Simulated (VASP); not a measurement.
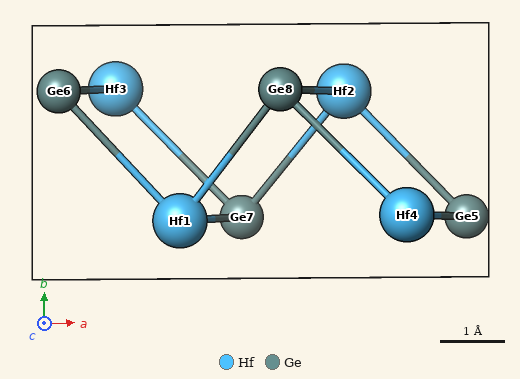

A crystal of HfGe (a generated structure, set up in P1), before the relaxation. Style: ball-and-stick. Shown: the cell of the calculation, along the c axis.

The run lets cell and atoms move.

Theory: Kohn-Sham DFT of a periodic cell, PBE, VASP PAW PBE potentials, recommended (VASP 6.6.1).

Input file:
```
PREC = Normal
ENCUT = 520
EDIFF = 1E-5
ISMEAR = 0
SIGMA = 0.15
LREAL = Auto
LASPH = True
NELM = 80
ALGO = Fast
ISIF = 3
LWAVE = False
LCHARG = False
GGA = PE
IBRION = 2
NSW = 110
EDIFFG = -0.03
ISYM = 0
KPAR = 4
```

Run as
```bash
cat potpaw_PBE.64/Hf_pv/POTCAR potpaw_PBE.64/Ge_d/POTCAR > POTCAR
mpirun -np 4 vasp_std > vasp.out
```

The structure:
```
CELL_PARAMETERS angstrom
7.21620 0.02532 -0.05490
0.01434 4.01285 0.00168
-0.04214 0.00228 5.29708
ATOMIC_POSITIONS crystal
Hf 0.32388 0.22873 0.64172
Hf 0.68251 0.73472 0.36805
Hf 0.18280 0.74976 0.14454
Hf 0.82066 0.24641 0.86289
Ge 0.95121 0.23829 0.34452
Ge 0.05833 0.74162 0.67632
Ge 0.45897 0.24178 0.15557
Ge 0.54365 0.74365 0.83377
```

Question: Predict the outcome.

Answer: The largest move relative to the cell is that of Ge6, 0.096 Å along [−1 0 −2]. Largest moves by element: Ge 0.096 Å, Hf 0.051 Å. The drawn cell changes as follows: a 7.216 → 6.993 Å (−3.1 %), b 4.013 → 3.943 Å (−1.7 %), c 5.297 → 5.354 Å (+1.1 %), β 90.9° → 90.0°, γ 89.6° → 90.0°; the volume changes by −3.7 %. Near-neighbour distances that change, for instance: Hf1–Hf2 3.621 → 3.495 Å, Hf2–Ge6 3.144 → 3.024 Å, Hf3–Ge5 2.868 → 2.758 Å, Ge5–Ge6 2.784 → 2.683 Å. The space group (tolerance 0.01 Å) goes from P1 (No. 1) to Pnma (No. 62). The energy falls by 31.7 meV per atom in 18 geometry steps. The largest force component goes from 0.6 to 0.01 eV/Å. Pressure: −3.82 GPa at the start and 0.08 GPa at the end.

The end point in the same view:

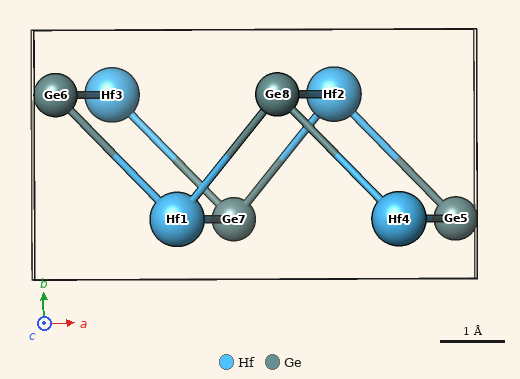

The PBE cell relaxation behind this (8 atoms in its input) needed 4.9 min of wall time on 4 MPI ranks of Intel Xeon 6975P-C (Granite Rapids). The host was shared with other jobs.

Refining the calculation:

There is a warning in the output of the VASP run above:

```
You have a (more or less) 'small supercell' and for smaller cells
it is recommended to use the reciprocal-space projection scheme!
The real-space optimization is not efficient for small cells and it
is also less accurate ...
Therefore, set LREAL=.FALSE. in the INCAR file.
```

LREAL = Auto evaluates the projectors on a real-space grid. That approximation is meant to save time in large cells, and LREAL = .FALSE. avoids its error.

So the calculation was run again with this line in the INCAR, and nothing else changed:

```
LREAL = .FALSE.
```

The warning no longer appears.

|  | first run | second run |
| --- | --- | --- |
| relaxed length of the first cell vector (Å) | 6.993 | 6.992 |
| relaxed length of the second cell vector (Å) | 3.943 | 3.944 |
| relaxed length of the third cell vector (Å) | 5.354 | 5.353 |

Here the values hardly move, which could only be known by checking. The table's cell vectors are those of the input file, which needn't be the axes named or drawn above.

Both runs used VASP 6.6.1, the later one in a build with local bug fixes. The second took 32 min on one core of an Intel Xeon Platinum 8259CL, on a shared host.
